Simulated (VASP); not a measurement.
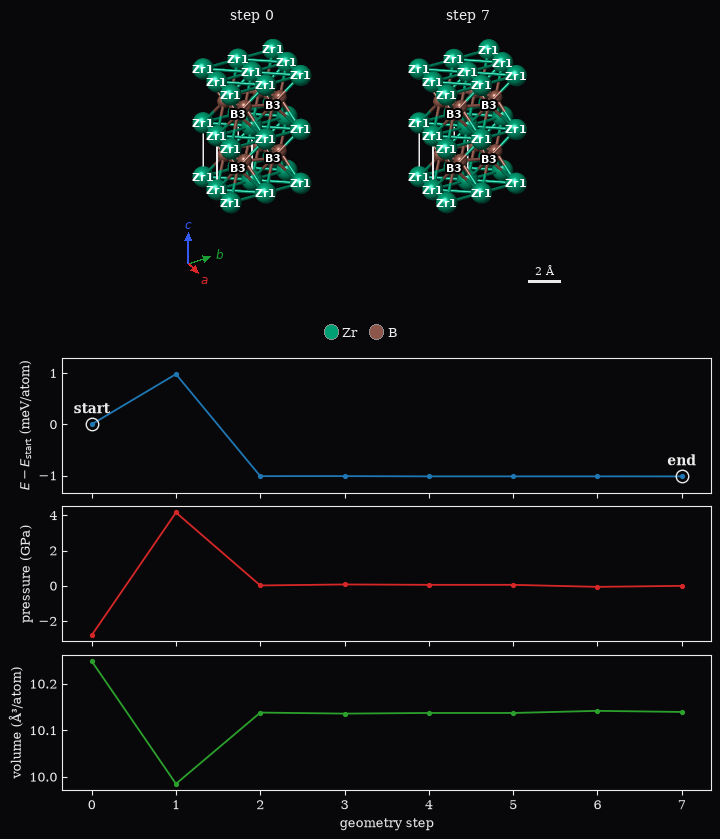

First and last geometry of a relaxation of crystalline ZrB2 (set up in P6/mmm), with the history of the run. The picture is a ball-and-stick view of the cell of the calculation, repeated 2 × 2 × 2 with one cell outlined, seen slightly off an axis.

The run lets cell and atoms move.

All numbers below come from VASP 6.6.1, Kohn-Sham DFT of a periodic cell, PBE, VASP PAW PBE potentials, recommended.

The input:
```
SYSTEM = ZrB2
  PREC = Accurate
  ENCUT = 250
  EDIFF = 1E-7
  ISMEAR = 0
  SIGMA = 0.1
  LREAL = .FALSE.
  LASPH = .TRUE.
  NELM = 60
  ALGO = Normal
  ISIF = 3
  LWAVE = .FALSE.
  LCHARG = .FALSE.
  GGA = PE
  IBRION = 2
  NSW = 80
  EDIFFG = -0.002
```

Launched with:
```bash
cat potpaw_PBE.64/Zr_sv/POTCAR potpaw_PBE.64/B/POTCAR > POTCAR
mpirun -np 1 vasp_std > vasp.out
```

Question: Did the run converge, and what did it change?

Answer: It converged. No atom moves by more than 0.005 Å relative to the cell. The drawn cell changes as follows: a = b 3.170 → 3.156 Å (−0.4 %), c 3.533 → 3.525 Å (−0.2 %); the volume changes by −1.1 %. Among the contacts that change: Zr–Zr 3.170 → 3.156 Å, B–Zr 2.544 → 2.535 Å, B–B 1.830 → 1.822 Å. The space group stays P6/mmm (No. 191). After 7 geometry steps the energy has fallen by 1.0 meV per atom. All forces vanish by symmetry, so only the cell relaxes. Pressure: −2.80 GPa at the start and 0.00 GPa at the end. At step 1 the optimiser overshot: the energy rose above the start, and later steps came back.

Timing: the PBE cell relaxation behind this (3 atoms in its input) took 73 s on one MPI rank of AMD EPYC 7R13 (Zen 3). The host was shared with other jobs.

Checking the settings:

There is a fault in the input of the VASP run above. ENCUT = 250 eV lies below the default cutoff (ENMAX) of the B potential. An incomplete basis shows most in the stress, where it acts as a false pressure (Pulay stress), and so also in a relaxed cell. The usual choice for stresses is about 1.3 times the largest ENMAX.

So the calculation was run again with this line in the INCAR, and nothing else changed:

```
ENCUT = 420
```

|  | first run | second run |
| --- | --- | --- |
| relaxed volume per atom (Å³) | 10.14 | 10.29 |
| relaxed length of the first cell vector (Å) | 3.156 | 3.171 |
| relaxed length of the third cell vector (Å) | 3.525 | 3.544 |

With the change the relaxed volume per atom grows by 0.15 Å³ (1.5 %). As far as this setting goes, the second run's values are the better ones. The other settings and the input cell are as before, and weren't tested. The table's cell vectors are those of the input file, which needn't be the axes named or drawn above.

Both runs used VASP 6.6.1, the later one in a build with local bug fixes that don't change this comparison. The second took 60 s on one core of an Intel Xeon 6975P-C, on a shared host.
